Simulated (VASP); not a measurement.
Geometry relaxation of Be3CdSe4 (part 3 of 3)

Be3CdSe4 (P1, 8 atoms in the cell); Kohn-Sham DFT of a periodic cell, PBE, VASP PAW PBE potentials, recommended, no spin polarisation (VASP 6.6.1); cutoff 520 eV, 5×5×5 k-mesh, Gaussian smearing of 0.05 eV. The structure was built on a prototype by a generator; it need not be a known phase.

Geometry of the input (Å; fractional positions):
```
-2.6920  2.8070  5.4119
2.7339  -2.6540  5.3555
2.7166  2.6786  -5.3342
Be 0.7268  0.2309  0.4753
Be 0.2709  0.7529  0.5246
Be 0.9880  0.9900  0.9707
Cd 0.5069  0.5049  0.0165
Se 0.0436  0.0821  0.4131
Se 0.9310  0.3550  0.0231
Se 0.6102  0.6233  0.5227
Se 0.3762  0.8935  0.9855
```

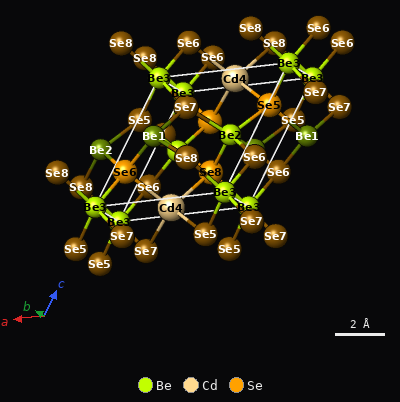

The geometry at step 6, counting from 0 (ball-and-stick view of the reduced cell, seen at an oblique angle; neighbours outside the cell are drawn fainter; atoms are numbered from 1 in the order of the input).

**Parts of OUTCAR, continued**
```
 -----------------------------------------------------------------------------------
    total drift:                                0.008786      0.016952      0.007590

  FREE ENERGIE OF THE ION-ELECTRON SYSTEM (eV)
  ---------------------------------------------------
  free  energy   TOTEN  =       -31.6091266554 eV

  energy  without entropy=      -31.6091266554  energy(sigma->0) =      -31.60912666

--------------------------------------- Ionic step       12  -------------------------------------------

 number of electron      42.0000004 magnetization

 Free energy of the ion-electron system (eV)
  ---------------------------------------------------
  ext. energy  EPLUGINS =         0.00000000
  ---------------------------------------------------
  free energy    TOTEN  =       -31.61036044 eV

  energy without entropy =      -31.61036044  energy(sigma->0) =      -31.61036044

 E-fermi :   2.6963     XC(G=0):  -9.2486

 val. band max:        2.4807507496   @ k =   0.0000   0.0000   0.0000
 cond. band min:       5.0733269142   @ k =   0.0000   0.0000   0.0000
 fundamental gap:      2.5925761647
 Fermi energy:         2.6963496137

 k-point     1 :       0.0000    0.0000    0.0000
  band No.  band energies     occupation
      1     -10.8933      2.00000
      2      -9.5427      2.00000
      3      -9.5050      2.00000
      4      -9.5033      2.00000
      5      -5.1667      2.00000
      6      -5.1497      2.00000
      7      -5.1492      2.00000
      8      -5.0931      2.00000
      9      -5.0926      2.00000
     10      -2.2347      2.00000
     11      -2.0157      2.00000
     12      -1.4583      2.00000
     13      -1.0415      2.00000
     14      -0.7288      2.00000
     15      -0.7263      2.00000
     16      -0.5437      2.00000
     17       0.2214      2.00000
     18       0.2294      2.00000
     19       2.1665      2.00000
     20       2.4761      2.00000
     21       2.4808      2.00000
     22       5.0733      0.00000
     23       5.2340      0.00000
     24       6.0878      0.00000
     25       7.4905      0.00000
     26       7.4914      0.00000

 k-point     2 :       0.2000    0.0000   -0.0000
  band No.  band energies     occupation
      1     -10.7698      2.00000
      2      -9.6636      2.00000
      3      -9.5395      2.00000
      4      -9.5205      2.00000
      5      -5.1848      2.00000
      6      -5.1539      2.00000
      7      -5.1279      2.00000
      8      -5.1197      2.00000
      9      -5.1045      2.00000
     10      -2.1708      2.00000
     11      -2.0035      2.00000
     12      -1.6312      2.00000
     13      -1.1302      2.00000
     14      -0.6147      2.00000
     15      -0.4784      2.00000
     16      -0.3032      2.00000
     17       0.3592      2.00000
     18       0.4782      2.00000
     19       1.3608      2.00000
     20       2.0979      2.00000
     21       2.1942      2.00000
     22       5.7451      0.00000
     23       5.8747      0.00000
     24       6.6358      0.00000
     25       7.1203      0.00000
     26       7.4554      0.00000

 k-point     3 :       0.4000    0.0000   -0.0000
  band No.  band energies     occupation
      1     -10.4492      2.00000
      2      -9.9756      2.00000
      3      -9.5860      2.00000
      4      -9.5658      2.00000
      5      -5.2408      2.00000
      6      -5.1773      2.00000
      7      -5.1301      2.00000
      8      -5.1248      2.00000
      9      -5.0976      2.00000
     10      -2.1873      2.00000
     11      -1.5984      2.00000
     12      -1.5662      2.00000
     13      -1.0440      2.00000
     14      -0.8456      2.00000
     15      -0.2128      2.00000
     16      -0.1341      2.00000
     17       0.1692      2.00000
     18       0.4820      2.00000
     19       1.1528      2.00000
     20       1.5838      2.00000
     21       1.8032      2.00000
     22       6.3970      0.00000
     23       6.8689      0.00000
     24       7.1279      0.00000
     25       7.4503      0.00000
     26       7.4791      0.00000

 k-point     4 :      -0.0000    0.2000    0.0000
  band No.  band energies     occupation
      1     -10.7694      2.00000
      2      -9.6646      2.00000
      3      -9.5390      2.00000
      4      -9.5203      2.00000
      5      -5.1848      2.00000
      6      -5.1542      2.00000
      7      -5.1276      2.00000
      8      -5.1191      2.00000
      9      -5.1042      2.00000
     10      -2.1734      2.00000
     11      -1.9997      2.00000
     12      -1.6357      2.00000
     13      -1.1339      2.00000
     14      -0.6151      2.00000
     15      -0.4770      2.00000
     16      -0.3039      2.00000
     17       0.3590      2.00000
     18       0.4804      2.00000
     19       1.3655      2.00000
     20       2.0965      2.00000
     21       2.1971      2.00000
     22       5.7459      0.00000
     23       5.8751      0.00000
     24       6.6335      0.00000
     25       7.1238      0.00000
     26       7.4508      0.00000

 k-point     5 :       0.2000    0.2000   -0.0000
  band No.  band energies     occupation
      1     -10.6117      2.00000
      2      -9.7385      2.00000
      3      -9.6270      2.00000
      4      -9.5656      2.00000
      5      -5.2100      2.00000
      6      -5.1661      2.00000
      7      -5.1519      2.00000
      8      -5.1038      2.00000
      9      -5.1016      2.00000
     10      -2.2141      2.00000
     11      -2.1040      2.00000
     12      -1.7832      2.00000
     13      -0.7397      2.00000
     14      -0.5932      2.00000
     15      -0.2519      2.00000
     16       0.0261      2.00000
     17       0.1798      2.00000
     18       0.7181      2.00000
     19       0.8063      2.00000
     20       2.0404      2.00000
     21       2.1761      2.00000
     22       5.7902      0.00000
     23       6.0232      0.00000
     24       6.6010      0.00000
     25       6.6528      0.00000
     26       7.4653      0.00000

 [... the levels of 18 k-points are left out ...]

 k-point    24 :      -0.0000    0.4000    0.2000
  band No.  band energies     occupation
      1     -10.3002      2.00000
      2      -9.9959      2.00000
      3      -9.6851      2.00000
      4      -9.6072      2.00000
      5      -5.2377      2.00000
      6      -5.1792      2.00000
      7      -5.1423      2.00000
      8      -5.1093      2.00000
      9      -5.0933      2.00000
     10      -2.3556      2.00000
     11      -2.0840      2.00000
     12      -1.6051      2.00000
     13      -1.2671      2.00000
     14      -0.5527      2.00000
     15      -0.1333      2.00000
     16       0.2672      2.00000
     17       0.4526      2.00000
     18       0.7579      2.00000
     19       1.0788      2.00000
     20       1.6973      2.00000
     21       1.8755      2.00000
     22       6.1838      0.00000
     23       6.4454      0.00000
     24       6.9402      0.00000
     25       7.2448      0.00000
     26       7.6554      0.00000

 [... further k-points ...]

------------------------ aborting loop because EDIFF is reached ----------------------------------------

  FORCE on cell =-STRESS in cart. coord.  units (eV):
  Direction    XX          YY          ZZ          XY          YZ          ZX
  --------------------------------------------------------------------------------------
  -------------------------------------------------------------------------------------
  Total        0.0383248     -0.0093742      0.0958745      0.0107112     -0.0382345     -0.0263505
  in kB        0.3834757     -0.0937978      0.9593137      0.1071751     -0.3825714     -0.2636611
  external PRESSURE =       0.4163305 kB  Pullay stress =       0.0000000 kB

 VOLUME and BASIS-vectors are now :
 -----------------------------------------------------------------------------
  energy-cutoff  :      520.00
  volume of cell :      160.12
      direct lattice vectors                 reciprocal lattice vectors
    -2.729007417  2.737078988  5.368156588    -0.000048318  0.182908361  0.092999058
     2.730815243 -2.726439940  5.363716783     0.183114179 -0.000117620  0.093149647
     2.729899430  2.727523086 -5.363009949     0.183089949  0.182966254 -0.000212226

 POSITION                                       TOTAL-FORCE (eV/Angst)
 -----------------------------------------------------------------------------------
     -0.02336      2.71349      2.65455        -0.002982      0.001913      0.005020
      2.70704     -0.01634      2.65216        -0.011326      0.019386      0.007543
      2.70031      2.72520      5.33970        -0.009612     -0.007309      0.005205
      2.68430      2.72062     -0.03123         0.017211     -0.008862      0.007114
      1.17815      1.18204     -1.50403        -0.002432      0.022682      0.004964
      1.17558      4.24854      1.44993        -0.000702     -0.012394     -0.009806
      1.49905      1.50864      3.87268         0.005816     -0.000697     -0.024732
      4.22212      1.20008      1.43764         0.004027     -0.014719      0.004691
 -----------------------------------------------------------------------------------
    total drift:                                0.007308     -0.004074      0.007846

  FREE ENERGIE OF THE ION-ELECTRON SYSTEM (eV)
  ---------------------------------------------------
  free  energy   TOTEN  =       -31.6103604394 eV

  energy  without entropy=      -31.6103604394  energy(sigma->0) =      -31.61036044

 reached required accuracy - stopping structural energy minimisation
```

**CONTCAR**
```
Be3CdSe4
   1.00000000000000
    -2.7290074166171281    2.7370789875025916    5.3681565875086230
     2.7308152432752326   -2.7264399402197323    5.3637167833351205
     2.7298994300400659    2.7275230856131589   -5.3630099489823433
  Be              Cd              Se
     3     1     4
Direct
     0.7431908364633196    0.2426730650739087    0.4916359132397746
     0.2435294518591747    0.7427463380891386    0.4920791499055138
     0.9949171840245726    0.9915350733453820    0.9918849205104331
     0.4945898127681320    0.4883044681153721    0.9892561216171282
     0.0762742586711185    0.0754973504866649    0.4323007861959852
     0.9118795174377370    0.3498266920886915    0.9922700497759658
     0.6360260361574865    0.6350589669366709    0.5496699205567733
     0.3529994426184692    0.9069054758641711    0.9922972181984225

  0.00000000E+00  0.00000000E+00  0.00000000E+00
  0.00000000E+00  0.00000000E+00  0.00000000E+00
  0.00000000E+00  0.00000000E+00  0.00000000E+00
  0.00000000E+00  0.00000000E+00  0.00000000E+00
  0.00000000E+00  0.00000000E+00  0.00000000E+00
  0.00000000E+00  0.00000000E+00  0.00000000E+00
  0.00000000E+00  0.00000000E+00  0.00000000E+00
  0.00000000E+00  0.00000000E+00  0.00000000E+00
```

**Trajectory as extended XYZ (Å, eV, eV/Å), 11 of the 12 frames kept, from step=0 to step=11**
```
8
Lattice="-2.6920 2.8070 5.4119 2.7339 -2.6540 5.3555 2.7166 2.6786 -5.3342" Properties=species:S:1:pos:R:3:forces:R:3 step=0 energy=-30.87905
Be   -0.0340    2.7002    2.6349    0.4650   0.4173   0.2044
Be    2.7542    0.1674    2.6998   -0.1913  -1.3397   0.2028
Be    2.6840    2.7457    5.4713   -0.2177   0.5133  -0.7201
Cd    0.0607    0.1271    5.3587   -1.4486  -0.5018  -0.0806
Se    1.2294    1.0110   -1.5278   -0.4131   1.3356   0.6716
Se   -1.4730    1.7329    6.8163    0.0178  -1.0847   0.4950
Se    1.4814    1.4587    3.8518    0.4339   1.3681   0.2030
Se    4.1071    1.3244    1.5643    1.3541  -0.7082  -0.9762
8
Lattice="-2.7694 2.7378 5.4524 2.7188 -2.7576 5.4366 2.7809 2.7694 -5.4623" Properties=species:S:1:pos:R:3:forces:R:3 step=1 energy=-31.40878
Be   -0.0407    2.6891    2.6316    0.2430   0.3544   0.2168
Be    2.7464    0.0532    2.7156    0.0651  -0.5483  -0.0243
Be    2.6446    2.6883    5.4318    0.1559   0.2488  -0.2196
Cd    2.7254    2.7865   -0.0472   -0.3441  -0.1876  -0.2351
Se    1.2308    1.1012   -1.5404   -0.1959   0.7350   0.2446
Se   -1.5482    1.5809    6.9048   -0.2963  -0.4871   0.1003
Se    1.4792    1.4654    3.8687   -0.0009   0.3754   0.4549
Se    4.1943    1.2615    1.4780    0.3731  -0.4907  -0.5375
8
Lattice="-2.8028 2.7080 5.4698 2.7124 -2.8022 5.4714 2.8086 2.8085 -5.5173" Properties=species:S:1:pos:R:3:forces:R:3 step=2 energy=-31.45834
Be   -0.0436    2.6843    2.6301    0.1750   0.3113   0.2020
Be    2.7430    0.0040    2.7226    0.1053  -0.2938  -0.0622
Be    2.6277    2.6638    5.4146    0.2881   0.1931  -0.0509
Cd    2.7029    2.7783   -0.0778    0.0705  -0.0635  -0.1914
Se    1.2313    1.1400   -1.5459   -0.1644   0.4543   0.0422
Se   -1.5805    1.5154    6.9430   -0.3811  -0.2891   0.0087
Se    1.4783    1.4683    3.8758   -0.1434   0.0153   0.4257
Se    4.2320    1.2346    1.4409    0.0501  -0.3275  -0.3741
8
Lattice="-2.7568 2.7022 5.3998 2.6979 -2.7434 5.3906 2.7533 2.7402 -5.4207" Properties=species:S:1:pos:R:3:forces:R:3 step=3 energy=-31.57884
Be   -0.0259    2.6818    2.6194    0.0030   0.1377   0.0978
Be    2.7192   -0.0183    2.6918   -0.0089  -0.0748  -0.0974
Be    2.6174    2.6650    5.3494    0.2645   0.1022   0.0039
Cd    2.6511    2.7272   -0.0671    0.2123   0.0007   0.0095
Se    1.1964    1.1542   -1.5059   -0.1310   0.0483  -0.1416
Se   -1.5634    1.5032    6.8565   -0.2489  -0.0697   0.0118
Se    1.4654    1.4810    3.8580   -0.0313  -0.1060   0.1232
Se    4.1985    1.1926    1.4080   -0.0597  -0.0382  -0.0071
8
Lattice="-2.7513 2.7015 5.3914 2.6961 -2.7364 5.3810 2.7466 2.7320 -5.4091" Properties=species:S:1:pos:R:3:forces:R:3 step=4 energy=-31.58047
Be   -0.0238    2.6814    2.6182   -0.0211   0.1119   0.0916
Be    2.7164   -0.0210    2.6882   -0.0252  -0.0464  -0.1053
Be    2.6161    2.6652    5.3416    0.2645   0.0852   0.0123
Cd    2.6449    2.7210   -0.0658    0.2287   0.0074   0.0332
Se    1.1922    1.1559   -1.5011   -0.1163  -0.0076  -0.1724
Se   -1.5614    1.5017    6.8461   -0.2318  -0.0353   0.0106
Se    1.4639    1.4825    3.8559   -0.0171  -0.1188   0.0941
Se    4.1945    1.1876    1.4041   -0.0816   0.0036   0.0359
8
Lattice="-2.7307 2.7437 5.3995 2.7226 -2.7069 5.3767 2.7312 2.7075 -5.3810" Properties=species:S:1:pos:R:3:forces:R:3 step=6 energy=-31.59913
Be   -0.0094    2.7163    2.6436   -0.0824  -0.0095   0.0707
Be    2.7326   -0.0064    2.6949   -0.1017  -0.0155  -0.1066
Be    2.6639    2.7186    5.3727    0.0942   0.0191  -0.0217
Cd    2.6643    2.7316   -0.0353   -0.0091  -0.0890   0.0320
Se    1.1811    1.1544   -1.4976    0.0296   0.0674  -0.0289
Se    1.1828    4.2535    1.4722   -0.0354  -0.0136  -0.0287
Se    1.4840    1.5095    3.8816    0.0884   0.0036   0.0069
Se    4.2076    1.2025    1.4298    0.0165   0.0374   0.0763
8
Lattice="-2.7306 2.7418 5.3926 2.7256 -2.7144 5.3762 2.7329 2.7169 -5.3790" Properties=species:S:1:pos:R:3:forces:R:3 step=7 energy=-31.60356
Be   -0.0122    2.7183    2.6441   -0.0523  -0.0172   0.0662
Be    2.7300   -0.0095    2.6872   -0.0852  -0.0070  -0.0865
Be    2.6758    2.7203    5.3661    0.0578   0.0254  -0.0178
Cd    2.6685    2.7313   -0.0351    0.0183  -0.0491   0.0167
Se    1.1826    1.1618   -1.5000    0.0122   0.0559  -0.0167
Se    1.1817    4.2570    1.4664   -0.0125  -0.0184  -0.0216
Se    1.4915    1.5081    3.8794    0.0410   0.0097   0.0180
Se    4.2125    1.2059    1.4330    0.0207   0.0007   0.0416
8
Lattice="-2.7304 2.7383 5.3801 2.7309 -2.7280 5.3753 2.7359 2.7337 -5.3752" Properties=species:S:1:pos:R:3:forces:R:3 step=8 energy=-31.60670
Be   -0.0173    2.7218    2.6449    0.0054  -0.0314   0.0547
Be    2.7253   -0.0150    2.6734   -0.0504   0.0116  -0.0524
Be    2.6975    2.7235    5.3543   -0.0028   0.0348  -0.0144
Cd    2.6761    2.7308   -0.0347    0.0651   0.0105  -0.0054
Se    1.1854    1.1752   -1.5043   -0.0226   0.0287   0.0081
Se    1.1797    4.2633    1.4558    0.0352  -0.0345  -0.0026
Se    1.5051    1.5057    3.8755   -0.0632   0.0302   0.0307
Se    4.2214    1.2122    1.4386    0.0334  -0.0500  -0.0187
8
Lattice="-2.7262 2.7340 5.3651 2.7287 -2.7268 5.3627 2.7292 2.7300 -5.3617" Properties=species:S:1:pos:R:3:forces:R:3 step=9 energy=-31.60906
Be   -0.0211    2.7152    2.6451    0.0112  -0.0231   0.0357
Be    2.7132   -0.0174    2.6581   -0.0289   0.0175  -0.0172
Be    2.6981    2.7208    5.3383   -0.0165   0.0137  -0.0017
Cd    2.6760    2.7225   -0.0339    0.0544   0.0132   0.0114
Se    1.1814    1.1787   -1.5021   -0.0291   0.0078  -0.0076
Se    1.1756    4.2524    1.4498    0.0202  -0.0261  -0.0095
Se    1.5016    1.5036    3.8688   -0.0328   0.0391   0.0074
Se    4.2171    1.2057    1.4371    0.0215  -0.0419  -0.0184
8
Lattice="-2.7253 2.7330 5.3617 2.7282 -2.7265 5.3599 2.7277 2.7291 -5.3587" Properties=species:S:1:pos:R:3:forces:R:3 step=10 energy=-31.60913
Be   -0.0220    2.7137    2.6451    0.0128  -0.0211   0.0310
Be    2.7104   -0.0179    2.6546   -0.0244   0.0196  -0.0086
Be    2.6983    2.7201    5.3346   -0.0203   0.0090   0.0012
Cd    2.6760    2.7206   -0.0337    0.0529   0.0117   0.0160
Se    1.1805    1.1795   -1.5016   -0.0342   0.0067  -0.0086
Se    1.1747    4.2500    1.4485    0.0175  -0.0252  -0.0113
Se    1.5007    1.5031    3.8673   -0.0227   0.0381  -0.0031
Se    4.2161    1.2042    1.4367    0.0185  -0.0389  -0.0167
8
Lattice="-2.7290 2.7371 5.3682 2.7308 -2.7264 5.3637 2.7299 2.7275 -5.3630" Properties=species:S:1:pos:R:3:forces:R:3 step=11 energy=-31.61036
Be   -0.0234    2.7135    2.6545   -0.0030   0.0019   0.0050
Be    2.7070   -0.0163    2.6522   -0.0113   0.0194   0.0075
Be    2.7003    2.7252    5.3397   -0.0096  -0.0073   0.0052
Cd    2.6843    2.7206   -0.0312    0.0172  -0.0089   0.0071
Se    1.1782    1.1820   -1.5040   -0.0024   0.0227   0.0050
Se    1.1756    4.2485    1.4499   -0.0007  -0.0124  -0.0098
Se    1.4991    1.5086    3.8727    0.0058  -0.0007  -0.0247
Se    4.2221    1.2001    1.4376    0.0040  -0.0147   0.0047
```

**Results in brief**

```json
{"quantity": "outcome", "value": "converged"}
{"quantity": "space group (tolerance 0.01 Å)", "value": "P1 (1)"}
{"quantity": "electrons treated", "value": "42"}
{"quantity": "free energy", "value": "−31.6104 eV"}
{"quantity": "Fermi energy", "value": "2.696 eV"}
{"quantity": "gap on the k-point mesh", "value": "2.59 eV"}
{"quantity": "pressure", "value": "0.04 GPa"}
{"quantity": "final volume", "value": "160.12 Å³"}
{"quantity": "largest force (length of the vector) at the end", "value": "0.025 eV/Å"}
{"quantity": "final cell", "value": "a = 6.615 Å, b = 6.608 Å, c = 6.607 Å, α = 131.18°, β = 131.18°, γ = 71.49°"}
{"quantity": "hardware", "value": "4 threads of Intel Xeon @ 2.90GHz (Ice Lake), 360 GiB of memory available, shared host"}
{"quantity": "wall time", "value": "13 min (CPU time 52 min)"}
{"quantity": "peak memory", "value": "0.36 GiB"}
```

Checking the settings:

There is a warning in the output of the VASP run above:

```
You have a (more or less) 'small supercell' and for smaller cells
it is recommended to use the reciprocal-space projection scheme!
The real-space optimization is not efficient for small cells and it
is also less accurate ...
Therefore, set LREAL=.FALSE. in the INCAR file.
```

LREAL = Auto evaluates the projectors on a real-space grid. That approximation is meant to save time in large cells, and LREAL = .FALSE. avoids its error.

The run was repeated with this line in the INCAR, and nothing else changed:

```
LREAL = .FALSE.
```

The warning no longer appears.

|  | first run | second run |
| --- | --- | --- |
| energy per atom, σ → 0 (eV) | -3.9513 | -3.9512 |
| relaxed volume per atom (Å³) | 20.02 | 20.01 |
| relaxed length of the first cell vector (Å) | 6.615 | 6.615 |
| relaxed length of the second cell vector (Å) | 6.608 | 6.607 |
| relaxed length of the third cell vector (Å) | 6.607 | 6.608 |
| gap on the k mesh (eV) | 2.59 | 2.59 |

Here the values hardly move, which could only be known by checking.

Both runs used VASP 6.6.1, the later one in a build with local bug fixes. The second took 10 min on one core of an Intel Xeon 6975P-C, on a shared host.

The calculation was started with:

```sh
cat potpaw_PBE.64/Be/POTCAR potpaw_PBE.64/Cd/POTCAR potpaw_PBE.64/Se/POTCAR > POTCAR
mpirun -np 4 vasp_std > vasp.out
```
